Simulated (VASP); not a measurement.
## YHfF3: geometry relaxation (part 1 of 2)

YHfF3 (Pm-3m, 5 atoms in the cell), computed with Kohn-Sham DFT of a periodic cell, PBE, VASP PAW PBE potentials, recommended, no spin polarisation (VASP 6.6.1).

The structure was built on a prototype by a generator; it need not be a known phase. It belongs to a series of runs on one base structure; here: perovskite family, tilts a0a0a0 (Pm-3m, No. 221).

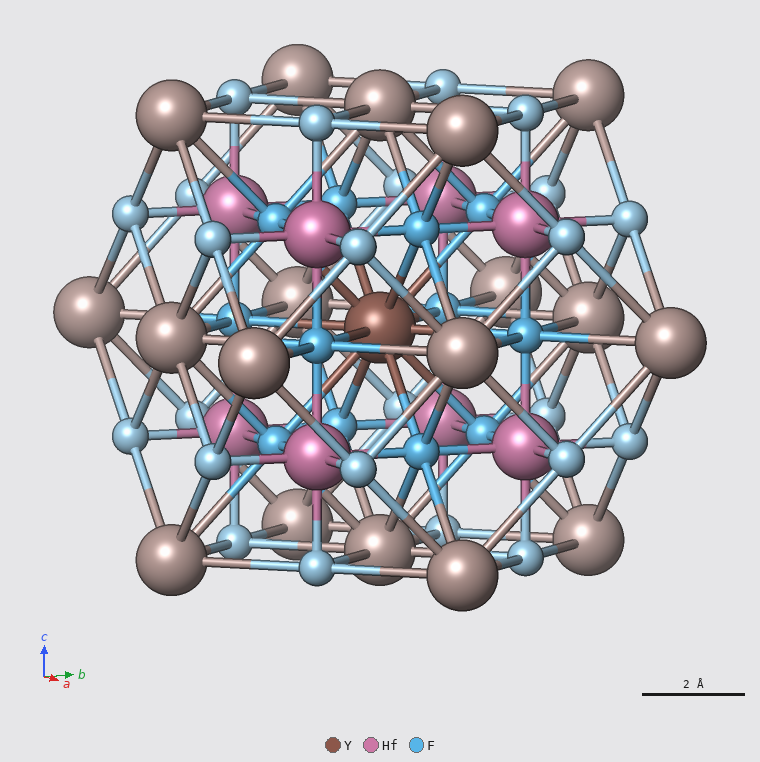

Fig. 1: The input geometry (ball-and-stick view of the cell of the calculation, seen slightly off an axis; neighbours outside the cell are drawn fainter).

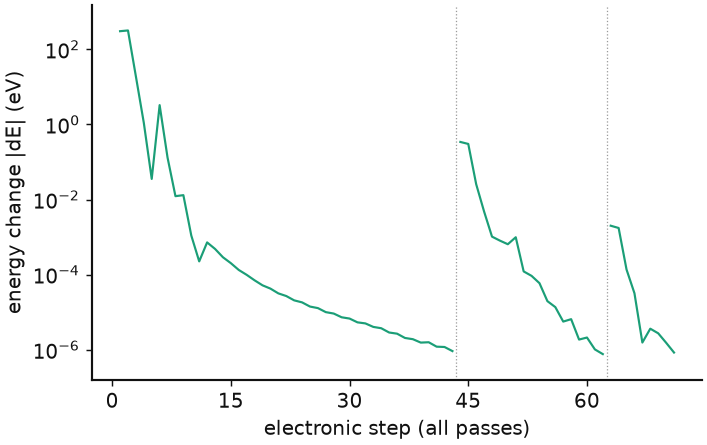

Fig. 2: Convergence of the self-consistent field: energy change |dE| against the electronic step. Each stretch between dotted lines is the SCF of one geometry step of a relaxation. The 3 ionic steps take 9 to 43 electronic steps each. The density is held fixed in the first few steps, and dE rises again when its update begins.

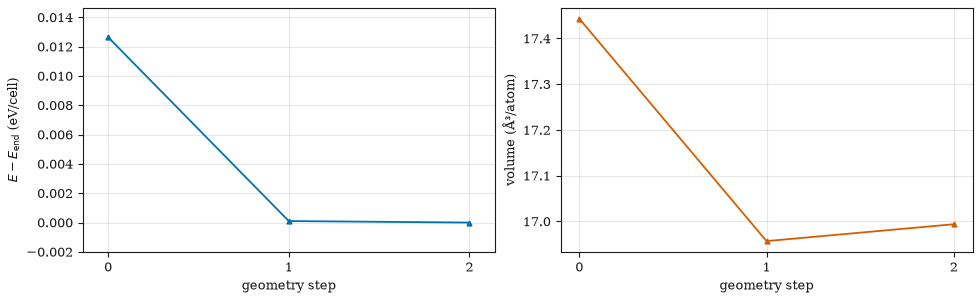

Fig. 3: Progress of the relaxation, step by step (steps are counted from 0).

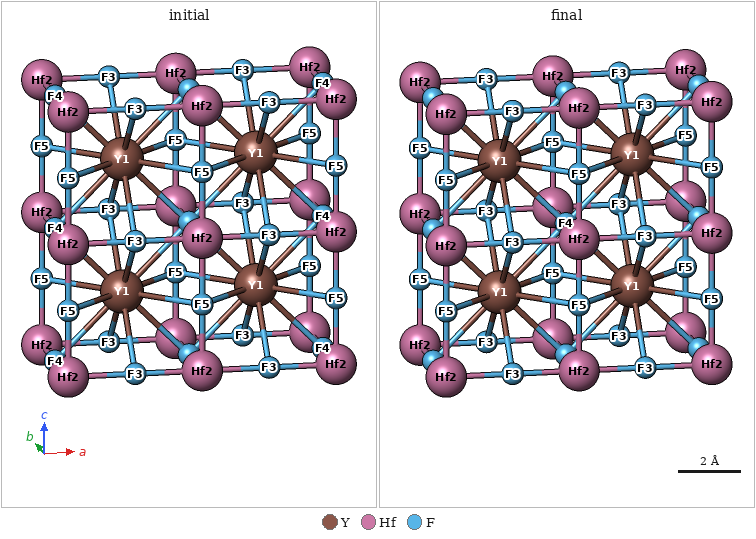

Fig. 4: Before (left) and after (right) the relaxation, at one scale (ball-and-stick view of the cell of the calculation, repeated 2 × 1 × 2, seen slightly off an axis). The atoms keep their places relative to the cell (all moves are under 0.005 Å). Cell: a = b = c 4.435 → 4.396 Å (−0.9 %). Volume −2.6 %. Among the contacts that change: Y1–F3 3.136 → 3.109 Å, Hf2–F3 2.217 → 2.198 Å. The space group stays Pm-3m (No. 221). Over 2 geometry steps the energy falls by 12.6 meV per cell of the calculation. (Atoms are counted from 1 in the order of the input.)

The input and output of the run follow.

INCAR:
```
PREC = Accurate ; ENCUT = 600
EDIFF = 1E-6 ; ISMEAR = 0
SIGMA = 0.1 ; LREAL = F
LASPH = T ; NELM = 80
ALGO = Fast ; ISIF = 3
LWAVE = F ; LCHARG = F
GGA = PE ; IBRION = 2
NSW = 100 ; EDIFFG = -0.01
```

KPOINTS:
```
regular mesh
0
Gamma
  8 8 8
```

POSCAR:
```
YHfF3
1.0
    4.4347293659      0.0000000000      0.0000000000
    0.0000000000      4.4347293659      0.0000000000
    0.0000000000      0.0000000000      4.4347293659
Y Hf F
1 1 3
Direct
    0.5000000000      0.5000000000      0.5000000000
    0.0000000000      0.0000000000      0.0000000000
    0.5000000000      0.0000000000      0.0000000000
    0.0000000000      0.5000000000      0.0000000000
    0.0000000000      0.0000000000      0.5000000000
```

Command:
```bash
mpirun -np 1 vasp_std > vasp.out
```

OSZICAR:
```
N       E                     dE             d eps       ncg     rms          rms(c)
DAV:   1     0.304701784259E+03    0.30470E+03   -0.25531E+04  1750   0.182E+03
DAV:   2    -0.140594937421E+02   -0.31876E+03   -0.31611E+03  2159   0.414E+02
DAV:   3    -0.330687512730E+02   -0.19009E+02   -0.18762E+02  2457   0.917E+01
DAV:   4    -0.341744992506E+02   -0.11057E+01   -0.10785E+01  2754   0.134E+01
DAV:   5    -0.342099203458E+02   -0.35421E-01   -0.33244E-01  2221   0.177E+00    0.320E+01
RMM:   6    -0.309366245903E+02    0.32733E+01   -0.15216E+01  1834   0.202E+01    0.231E+01
RMM:   7    -0.308055486555E+02    0.13108E+00   -0.17957E+00  1906   0.661E+00    0.156E+01
RMM:   8    -0.308178472082E+02   -0.12299E-01   -0.67343E-01  1960   0.521E+00    0.180E+00
RMM:   9    -0.308047627016E+02    0.13085E-01   -0.19030E-01  2146   0.193E+00    0.815E-01
RMM:  10    -0.308036622872E+02    0.11004E-02   -0.67566E-02  2144   0.115E+00    0.706E-01
RMM:  11    -0.308034368985E+02    0.22539E-03   -0.21927E-02  2087   0.636E-01    0.152E-01
RMM:  12    -0.308041585468E+02   -0.72165E-03   -0.96469E-03  2365   0.279E-01    0.168E-01
RMM:  13    -0.308046426891E+02   -0.48414E-03   -0.52327E-03  2580   0.142E-01    0.752E-02
RMM:  14    -0.308049327563E+02   -0.29007E-03   -0.30888E-03  2515   0.769E-02    0.594E-02
RMM:  15    -0.308051346407E+02   -0.20188E-03   -0.20527E-03  2441   0.553E-02    0.219E-02
RMM:  16    -0.308052678361E+02   -0.13320E-03   -0.13700E-03  2075   0.370E-02    0.130E-02
RMM:  17    -0.308053665188E+02   -0.98683E-04   -0.10050E-03  1873   0.288E-02    0.599E-03
RMM:  18    -0.308054370321E+02   -0.70513E-04   -0.72308E-04  1745   0.216E-02    0.346E-03
RMM:  19    -0.308054889681E+02   -0.51936E-04   -0.53202E-04  1555   0.187E-02    0.814E-03
RMM:  20    -0.308055314060E+02   -0.42438E-04   -0.42923E-04  1375   0.144E-02    0.622E-03
RMM:  21    -0.308055630874E+02   -0.31681E-04   -0.32259E-04   975   0.106E-02    0.734E-03
RMM:  22    -0.308055900099E+02   -0.26922E-04   -0.27255E-04   985   0.927E-03    0.122E-02
RMM:  23    -0.308056106564E+02   -0.20647E-04   -0.20977E-04   739   0.754E-03    0.135E-02
RMM:  24    -0.308056288927E+02   -0.18236E-04   -0.18479E-04   592   0.645E-03    0.152E-02
RMM:  25    -0.308056430034E+02   -0.14111E-04   -0.14349E-04   562   0.565E-03    0.159E-02
RMM:  26    -0.308056558411E+02   -0.12838E-04   -0.12953E-04   565   0.514E-03    0.189E-02
RMM:  27    -0.308056658651E+02   -0.10024E-04   -0.10171E-04   496   0.460E-03    0.200E-02
RMM:  28    -0.308056750531E+02   -0.91880E-05   -0.93072E-05   458   0.427E-03    0.210E-02
RMM:  29    -0.308056823645E+02   -0.73114E-05   -0.74203E-05   439   0.396E-03    0.219E-02
RMM:  30    -0.308056891246E+02   -0.67601E-05   -0.68457E-05   429   0.371E-03    0.228E-02
RMM:  31    -0.308056944826E+02   -0.53580E-05   -0.54330E-05   429   0.349E-03    0.236E-02
RMM:  32    -0.308056995038E+02   -0.50213E-05   -0.50678E-05   404   0.329E-03    0.246E-02
RMM:  33    -0.308057035547E+02   -0.40508E-05   -0.41033E-05   398   0.311E-03    0.252E-02
RMM:  34    -0.308057072906E+02   -0.37359E-05   -0.37978E-05   397   0.290E-03    0.256E-02
RMM:  35    -0.308057101649E+02   -0.28743E-05   -0.29902E-05   649   0.322E-03    0.245E-02
RMM:  36    -0.308057128417E+02   -0.26767E-05   -0.28347E-05   655   0.296E-03    0.231E-02
RMM:  37    -0.308057148996E+02   -0.20579E-05   -0.22390E-05   584   0.287E-03    0.215E-02
RMM:  38    -0.308057168064E+02   -0.19068E-05   -0.21239E-05   864   0.308E-03    0.206E-02
RMM:  39    -0.308057183548E+02   -0.15484E-05   -0.16799E-05   562   0.261E-03    0.197E-02
RMM:  40    -0.308057199360E+02   -0.15812E-05   -0.15890E-05   366   0.214E-03    0.208E-02
RMM:  41    -0.308057211423E+02   -0.12063E-05   -0.12589E-05   367   0.215E-03    0.208E-02
RMM:  42    -0.308057223245E+02   -0.11822E-05   -0.11988E-05   352   0.202E-03    0.215E-02
RMM:  43    -0.308057232437E+02   -0.91918E-06   -0.95174E-06   349   0.200E-03
   1 F= -.30805723E+02 E0= -.30784276E+02  d E =-.308057E+02
       N       E                     dE             d eps       ncg     rms          rms(c)
DAV:   1    -0.311475885890E+02   -0.34187E+00   -0.63580E+00  2118   0.189E+01    0.571E+00
RMM:   2    -0.308448990626E+02    0.30269E+00   -0.15102E+00  1778   0.772E+00    0.131E+00
RMM:   3    -0.308192636086E+02    0.25635E-01   -0.13389E-01  1867   0.225E+00    0.653E-01
RMM:   4    -0.308144755830E+02    0.47880E-02   -0.47375E-02  2082   0.121E+00    0.318E-01
RMM:   5    -0.308155035694E+02   -0.10280E-02   -0.21746E-02  2260   0.591E-01    0.264E-01
RMM:   6    -0.308163080405E+02   -0.80447E-03   -0.55385E-03  2417   0.250E-01    0.230E-01
RMM:   7    -0.308169532709E+02   -0.64523E-03   -0.27715E-03  2421   0.136E-01    0.183E-01
RMM:   8    -0.308179436930E+02   -0.99042E-03   -0.28963E-03  2335   0.217E-01    0.970E-02
RMM:   9    -0.308180654540E+02   -0.12176E-03   -0.19779E-03  2337   0.979E-02    0.375E-02
RMM:  10    -0.308181581292E+02   -0.92675E-04   -0.98633E-04  2198   0.511E-02    0.361E-02
RMM:  11    -0.308182172404E+02   -0.59111E-04   -0.62062E-04  2092   0.370E-02    0.230E-02
RMM:  12    -0.308182369050E+02   -0.19665E-04   -0.19460E-04  1883   0.310E-02    0.197E-02
RMM:  13    -0.308182505499E+02   -0.13645E-04   -0.17006E-04  1945   0.261E-02    0.274E-02
RMM:  14    -0.308182561661E+02   -0.56162E-05   -0.61608E-05  1473   0.151E-02    0.112E-02
RMM:  15    -0.308182626787E+02   -0.65126E-05   -0.68698E-05  1184   0.909E-03    0.485E-03
RMM:  16    -0.308182645423E+02   -0.18636E-05   -0.21106E-05   892   0.684E-03    0.226E-03
RMM:  17    -0.308182666548E+02   -0.21124E-05   -0.22087E-05   943   0.515E-03    0.180E-03
RMM:  18    -0.308182676741E+02   -0.10194E-05   -0.96494E-06  1127   0.649E-03    0.536E-03
RMM:  19    -0.308182684384E+02   -0.76424E-06   -0.80974E-06   834   0.365E-03
   2 F= -.30818268E+02 E0= -.30796527E+02  d E =-.125452E-01
       N       E                     dE             d eps       ncg     rms          rms(c)
DAV:   1    -0.308202768073E+02   -0.20091E-02   -0.37210E-02  2066   0.144E+00    0.437E-01
RMM:   2    -0.308185293773E+02    0.17474E-02   -0.86171E-03  1780   0.589E-01    0.102E-01
RMM:   3    -0.308183927816E+02    0.13660E-03   -0.81888E-04  1876   0.171E-01    0.536E-02
RMM:   4    -0.308183608550E+02    0.31927E-04   -0.23847E-04  2092   0.874E-02    0.249E-02
RMM:   5    -0.308183624085E+02   -0.15535E-05   -0.12420E-04  2187   0.484E-02    0.198E-02
RMM:   6    -0.308183660399E+02   -0.36315E-05   -0.29517E-05  1984   0.201E-02    0.160E-02
RMM:   7    -0.308183687789E+02   -0.27390E-05   -0.15121E-05  1477   0.108E-02    0.102E-02
RMM:   8    -0.308183703150E+02   -0.15361E-05   -0.14952E-05  1474   0.134E-02    0.272E-03
RMM:   9    -0.308183711563E+02   -0.84129E-06   -0.82318E-06  1081   0.626E-03
   3 F= -.30818371E+02 E0= -.30796639E+02  d E =-.126479E-01
```

Parts of OUTCAR:
```
PREC = Accurate
   ENCUT = 600
   EDIFF = 1E-6
   ISMEAR = 0
   LREAL = F
   LASPH = T
   NELM = 80
   ISIF = 3
   GGA = PE
   IBRION = 2
   NSW = 100
   EDIFFG = -0.01

 ion  position               nearest neighbor table
   1  0.500  0.500  0.500-   2 3.84   2 3.84   2 3.84   2 3.84   2 3.84   2 3.84   2 3.84   2 3.84

   2  0.000  0.000  0.000-   3 2.22   4 2.22   5 2.22   5 2.22   4 2.22   3 2.22   1 3.84   1 3.84
                             1 3.84   1 3.84   1 3.84   1 3.84   1 3.84   1 3.84
   3  0.500  0.000  0.000-   2 2.22   2 2.22
   4  0.000  0.500  0.000-   2 2.22   2 2.22
   5  0.000  0.000  0.500-   2 2.22   2 2.22

  LATTYP: Found a simple cubic cell.
 ALAT       =     4.4347293659

  Lattice vectors:

 A1 = (   4.4347293659,   0.0000000000,   0.0000000000)
 A2 = (   0.0000000000,   4.4347293659,   0.0000000000)
 A3 = (   0.0000000000,   0.0000000000,   4.4347293659)

Analysis of symmetry for initial positions (statically):
=====================================================================
 Subroutine PRICEL returns:
 Original cell was already a primitive cell.

 Routine SETGRP: Setting up the symmetry group for a
 simple cubic supercell.

 Subroutine GETGRP returns: Found 48 space group operations
 (whereof 48 operations were pure point group operations)
 out of a pool of 48 trial point group operations.

The static configuration has the point symmetry O_h .

Analysis of symmetry for dynamics (positions and initial velocities):
=====================================================================
 Subroutine PRICEL returns:
 Original cell was already a primitive cell.

 Routine SETGRP: Setting up the symmetry group for a
 simple cubic supercell.

 Subroutine GETGRP returns: Found 48 space group operations
 (whereof 48 operations were pure point group operations)
 out of a pool of 48 trial point group operations.

The dynamic configuration has the point symmetry O_h .

 Subroutine INISYM returns: Found 48 space group operations
 (whereof 48 operations are pure point group operations),
 and found     1 'primitive' translations

----------------------------------------------------------------------------------------

                                     Primitive cell

  volume of cell :      87.2170

  direct lattice vectors                    reciprocal lattice vectors
     4.434729366  0.000000000  0.000000000     0.225492903  0.000000000  0.000000000
     0.000000000  4.434729366  0.000000000     0.000000000  0.225492903  0.000000000
     0.000000000  0.000000000  4.434729366     0.000000000  0.000000000  0.225492903

  length of vectors
     4.434729366  4.434729366  4.434729366     0.225492903  0.225492903  0.225492903

  position of ions in fractional coordinates (direct lattice)
     0.500000000  0.500000000  0.500000000
     0.000000000  0.000000000  0.000000000
     0.500000000  0.000000000  0.000000000
     0.000000000  0.500000000  0.000000000
     0.000000000  0.000000000  0.500000000

  ion indices of the primitive-cell ions
   primitive index   ion index
                 1           1
                 2           2
                 3           3
                 4           4
                 5           5

----------------------------------------------------------------------------------------

 KPOINTS: regular mesh

Automatic generation of k-mesh.
 Grid dimensions read from file:
 generate k-points for:    8    8    8

 Generating k-lattice:

  Cartesian coordinates                     Fractional coordinates (reciprocal lattice)
     0.028186613  0.000000000  0.000000000     0.125000000  0.000000000  0.000000000
     0.000000000  0.028186613  0.000000000     0.000000000  0.125000000  0.000000000
     0.000000000  0.000000000  0.028186613     0.000000000  0.000000000  0.125000000

  Length of vectors
     0.028186613  0.028186613  0.028186613

  Shift w.r.t. Gamma in fractional coordinates (k-lattice)
     0.000000000  0.000000000  0.000000000

 Subroutine IBZKPT returns following result:
 ===========================================

 Found     35 irreducible k-points:

 Following reciprocal coordinates:
            Coordinates               Weight
  0.000000  0.000000  0.000000      1.000000
  0.125000  0.000000  0.000000      6.000000
  0.250000  0.000000  0.000000      6.000000
  0.375000  0.000000  0.000000      6.000000
  0.500000  0.000000  0.000000      3.000000
  0.125000  0.125000  0.000000     12.000000
  0.250000  0.125000  0.000000     24.000000
  0.375000  0.125000  0.000000     24.000000
  0.500000  0.125000  0.000000     12.000000
  0.250000  0.250000  0.000000     12.000000
  0.375000  0.250000  0.000000     24.000000
  0.500000  0.250000  0.000000     12.000000
  0.375000  0.375000  0.000000     12.000000
  0.500000  0.375000  0.000000     12.000000
  0.500000  0.500000  0.000000      3.000000
  0.125000  0.125000  0.125000      8.000000
  0.250000  0.125000  0.125000     24.000000
  0.375000  0.125000  0.125000     24.000000
  0.500000  0.125000  0.125000     12.000000
  0.250000  0.250000  0.125000     24.000000
  0.375000  0.250000  0.125000     48.000000
  0.500000  0.250000  0.125000     24.000000
  0.375000  0.375000  0.125000     24.000000
  0.500000  0.375000  0.125000     24.000000
 [... further k-points ...]
   k-points           NKPTS =     35   k-points in BZ     NKDIM =     35   number of bands    NBANDS=     25
   number of dos      NEDOS =    301   number of ions     NIONS =      5
   total plane-waves  NPLWV =  46656
   dimension x,y,z NGX =    36 NGY =   36 NGZ =   36
   dimension x,y,z NGXF=    72 NGYF=   72 NGZF=   72
   ions per type =               1   1   3
   NGX,Y,Z   is equivalent  to a cutoff of  13.50, 13.50, 13.50 a.u.
   NGXF,Y,Z  is equivalent  to a cutoff of  26.99, 26.99, 26.99 a.u.
 SYSTEM =  unknown system
   PREC   = accura    normal or accurate (medium, high low for compatibility)
   ISTART =      0    job   : 0-new  1-cont  2-samecut
   ICHARG =      2    charge: 1-file 2-atom 10-const
   ISPIN  =      1    spin polarized calculation?
   LNONCOLLINEAR =      F non collinear calculations
   LSORBIT =      F    spin-orbit coupling
   LASPH  =      T    aspherical Exc in radial PAW
   ENCUT  =  600.0 eV  44.10 Ry    6.64 a.u.   8.86  8.86  8.86*2*pi/ulx,y,z
   NELM   =     80;   NELMIN=  2; NELMDL= -5     # of ELM steps
   EDIFF  = 0.1E-05   stopping-criterion for ELM
   LREAL  =      F    real-space projection
   EDIFFG = -.1E-01   stopping-criterion for IOM
   NSW    =    100    number of steps for IOM
   IBRION =      2    ionic relax: 0-MD 1-quasi-New 2-CG
   NFREE  =      1    steps in history (QN), initial steepest desc. (CG)
   ISIF   =      3    stress and relaxation
   ISYM   =      2    0-nonsym 1-usesym 2-fastsym
   POTIM  = 0.5000    time-step for ionic-motion
   TEBEG  =    0.0;   TEEND  =   0.0 temperature during run
   PSTRESS=    0.0 pullay stress
   NELECT =      42.0000    total number of electrons
   NUPDOWN=      -1.0000    fix difference up-down
   EMIN   =  10.00;   EMAX   =-10.00  energy-range for DOS
   EFERMI =   0.00;   METHOD = LEGACY
   ISMEAR =     0;   SIGMA  =   0.10  broadening in eV -4-tet -1-fermi 0-gaus
   EFERMI_NEDOS =   21; number of points for ismear=-14 and -15
   IALGO  =     68    algorithm
   IMIX   =      4    mixing-type and parameters
     AMIX     =   0.40;   BMIX     =  1.00
     AMIX_MAG =   1.60;   BMIX_MAG =  1.00
  volume/ion in A,a.u.               =      17.44       117.71
  Fermi-wavevector in a.u.,A,eV,Ry     =   1.283190  2.424877 22.403018  1.646575
  Thomas-Fermi vector in A             =   2.415457
   LORBIT       =      0    0 simple, 1 ext, 2 COOP (PROOUT), +10 PAW based schemes
   GGA     = PE    functional components
   LHFCALC =     F    Hartree Fock is set to
   AEXX    =    0.0000 exact exchange contribution
   IVDW    =     0    specifies the selected vdW correction
   LEPSILON=     F    determine dielectric tensor
   LRPA    =     F    only Hartree local field effects (RPA)
 conjugate gradient relaxation of ions
 non-spin polarized calculation
 RMM-DIIS sequential band-by-band and
 Gauss-broadening in eV      SIGMA  =   0.10
  energy-cutoff  :      600.00
  volume of cell :       87.22
 maximum number of plane-waves:      2945
 NGX is ok and might be reduce to    36
   NGX = 17   NGY = 17   NGZ = 17
```

(Continued in part 2 of 2.)

The PBE cell relaxation behind this (5 atoms in its input) needed 5.7 min on one MPI rank of AMD EPYC 7R13 (Zen 3). The host was shared with other jobs.

Refining the calculation:

The output of the VASP run above holds a warning:

```
Your highest band is occupied at some k-points! Unless you are
performing a calculation for an insulator or semiconductor, without
unoccupied bands, you have included TOO FEW BANDS!! Please increase
the parameter NBANDS in file INCAR to ensure that the highest band
is unoccupied at all k-points. It is always recommended to include
a few unoccupied bands to accelerate the convergence of
molecular-dynamics runs (even for insulators or semiconductors),
since the presence of unoccupied bands improves wavefunction
prediction and helps to suppress 'band-crossings'.
```

With 25 bands the highest one wasn't always empty. A run without an empty band can't tell whether further states should be occupied, and if they should, its results are off.

The run was repeated with this line in the INCAR, and nothing else changed:

```
NBANDS = 35
```

The warning no longer appears.

|  | first run | second run |
| --- | --- | --- |
| energy per atom, σ → 0 (eV) | -6.1593 | -6.1593 |
| relaxed length of the first cell vector (Å) | 4.396 | 4.396 |

Here the values hardly move, which could only be known by checking. The table's cell vectors are those of the input file, which needn't be the axes named or drawn above.

Both runs used VASP 6.6.1, the later one in a build with local bug fixes. The second took 251 s on one core of an Intel Xeon Platinum 8375C, on a shared host.
